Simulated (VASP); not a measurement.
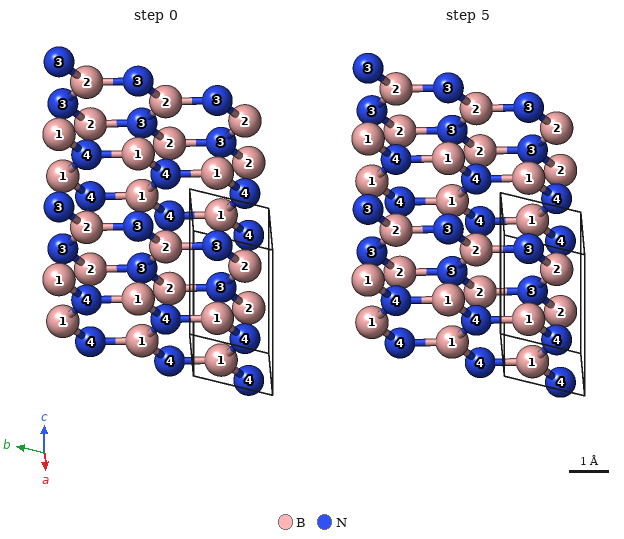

The structure of a crystal of BN (set up in P6_3/mmc) before (left) and after (right) a relaxation, at one scale.

The picture is a ball-and-stick view of the cell of the calculation, repeated 2 × 3 × 2 with one cell outlined, seen from a free direction.

The run lets cell and atoms move.

Method: Kohn-Sham DFT of a periodic cell, PBE with D3(BJ), VASP PAW PBE potentials, recommended (VASP 6.6.1).

Input file:
```
SYSTEM = BN
PREC     = Accurate       ! precision mode
ENCUT    = 200            ! plane-wave cutoff, eV
EDIFF    = 1E-7           ! SCF threshold, eV
ISMEAR   = 0              ! smearing method
SIGMA    = 0.02           ! smearing width, eV
LREAL    = .False.        ! projectors in reciprocal space
LASPH    = .True.         ! aspherical terms in the spheres
NELM     = 60             ! most SCF steps
ALGO     = Normal         ! electronic algorithm
ISIF     = 4              ! what is computed and relaxed
LWAVE    = .False.        ! write WAVECAR
LCHARG   = .False.        ! write CHGCAR
GGA      = PE             ! functional
IVDW     = 12             ! dispersion correction
IBRION   = 2              ! ionic algorithm
NSW      = 80             ! ionic steps
EDIFFG   = -0.002         ! ionic threshold
```

Command:
```bash
cat potpaw_PBE.64/B/POTCAR potpaw_PBE.64/N/POTCAR > POTCAR
mpirun -np 1 vasp_std > vasp.out
```

**Summarise the run.**

The atoms keep their places relative to the cell (all moves are under 0.005 Å). The drawn cell changes at constant volume: a = b 2.336 → 2.369 Å (+1.4 %), c 4.301 → 4.183 Å (−2.7 %). Near-neighbour distances that change, for instance: B1–N4 1.349 → 1.368 Å. The space group stays P6_3/mmc (No. 194). Over 5 geometry steps the energy falls by 26.1 meV per atom. All forces vanish by symmetry, so only the cell relaxes. The pressure goes from −46.40 to −61.51 GPa. At step 1 the optimiser overshot: the energy rose above the start, and later steps came back.

The PBE+D3(BJ) cell relaxation behind this (4 atoms in its input) took 18 s of wall time on one MPI rank of Intel Xeon Platinum 8488C (Sapphire Rapids). The host was shared, so the time is rough.

Follow-up:

A setting needs another look in the VASP run above. ENCUT = 200 eV lies below the default cutoff (ENMAX) of the N potential. An incomplete basis shows most in the stress, where it acts as a false pressure (Pulay stress), and so also in a relaxed cell. The usual choice for stresses is about 1.3 times the largest ENMAX.

So the calculation was run again with this line in the INCAR, all else as before:

```
ENCUT = 520
```

|  | first run | second run |
| --- | --- | --- |
| volume per atom, which ISIF = 4 holds fixed (Å³) | 5.08 | 5.08 |
| relaxed length of the first cell vector (Å) | 2.369 | 2.398 |
| relaxed length of the third cell vector (Å) | 4.183 | 4.082 |
| gap on the k mesh (eV) | 3.20 | 3.36 |

With the change the third cell vector shrinks by 0.101 Å (2.4 %) and the gap rises by 0.16 eV. As far as this setting goes, the second run's values are the better ones. But the second run ends far from its input cell, whose plane waves it kept, so it should be relaxed again from there. The other settings and the input cell are as before, and weren't tested. The table's cell vectors are those of the input file, which needn't be the axes named or drawn above.

Both runs used VASP 6.6.1, the later one in a build with local bug fixes that don't change this comparison. The second took 85 s on one core of an Intel Xeon Platinum 8375C, on a shared host.
